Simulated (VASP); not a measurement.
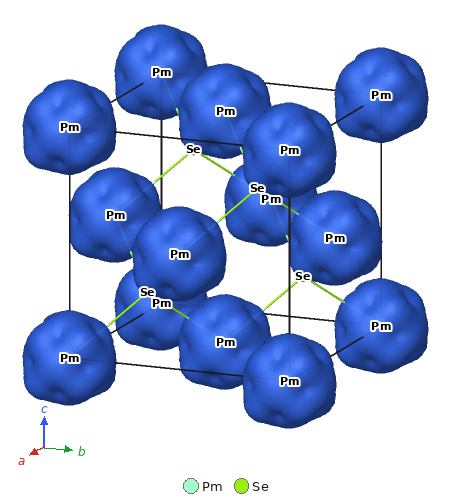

The picture shows: PmSe. Isosurface of the spin density at −0.03 e/Å³ (blue), seen slightly off an axis. Sticks mark near contacts.

Space group F-43m; a generated structure, not necessarily the stable one; built by placing these elements on a known structure type; computed pressure about 2 GPa in this cell; spin-polarised.

The calculation used VASP Kohn-Sham DFT of a periodic cell, LDA, DFT+U, VASP PAW PBE potentials, recommended in VASP.

The density is the valence pseudo-density of a PAW calculation; it isn't the true density close to the nuclei.

```cif
data_structure
_symmetry_space_group_name_H-M 'P 1'
_symmetry_Int_Tables_number 1
_cell_length_a 6.4464
_cell_length_b 6.4464
_cell_length_c 6.4464
_cell_angle_alpha 90.000
_cell_angle_beta 90.000
_cell_angle_gamma 90.000
_cell_volume 267.88
loop_
_atom_site_label
_atom_site_type_symbol
_atom_site_fract_x
_atom_site_fract_y
_atom_site_fract_z
_atom_site_occupancy
Pm1 Pm 0.50000 0.50000 0.00000 1
Pm2 Pm 0.00000 0.50000 0.50000 1
Pm3 Pm 0.00000 0.00000 0.00000 1
Pm4 Pm 0.50000 0.00000 0.50000 1
Se1 Se 0.25000 0.75000 0.25000 1
Se2 Se 0.75000 0.75000 0.75000 1
Se3 Se 0.75000 0.25000 0.25000 1
Se4 Se 0.25000 0.25000 0.75000 1
```

Which atoms carry the moments, and with what signs?

Answer. The largest spin moments sit on Pm: −4.4 μB (×4) in one cell of 8 atoms: parallel main moments, as the calculation's own cell holds one site of this kind. The cell of the calculation (2 atoms) carries 4.9 μB of net spin moment.

Time and hardware: the LDA+U single point behind this (2 atoms in its input) needed 85 s on one MPI rank of Intel Xeon Platinum 8375C (Ice Lake). Command: `mpirun -np 1 vasp_std > vasp.out`. The host was shared with other jobs, which can slow a run.

Refining the calculation:

The output of the VASP run above holds a warning:

```
Your highest band is occupied at some k-points! Unless you are
performing a calculation for an insulator or semiconductor, without
unoccupied bands, you have included TOO FEW BANDS!! Please increase
the parameter NBANDS in file INCAR to ensure that the highest band
is unoccupied at all k-points. It is always recommended to include
a few unoccupied bands to accelerate the convergence of
molecular-dynamics runs (even for insulators or semiconductors),
since the presence of unoccupied bands improves wavefunction
prediction and helps to suppress 'band-crossings'.
```

With 14 bands the highest one wasn't always empty. A run without an empty band can't tell whether further states should be occupied, and if they should, its results are off.

So the calculation was run again with this line in the INCAR, all else as before:

```
NBANDS = 20
```

The warning no longer appears.

|  | first run | second run |
| --- | --- | --- |
| energy per atom, σ → 0 (eV) | -6.8970 | -6.7669 |
| pressure (GPa) | 2.08 | 2.55 |
| size of the cell's net moment (μB) | 4.87 | 4.91 |

With the change the energy per atom rises by 0.1301 eV and the pressure rises by 0.47 GPa. The second run ends at a higher free energy than the first, so it may have settled in another state. The other settings and the input cell are as before, and weren't tested.

Both runs used VASP 6.6.1, the later one in a build with local bug fixes that don't change this comparison. The second took 48 s on one core of an Intel Xeon 6975P-C, on a shared host.
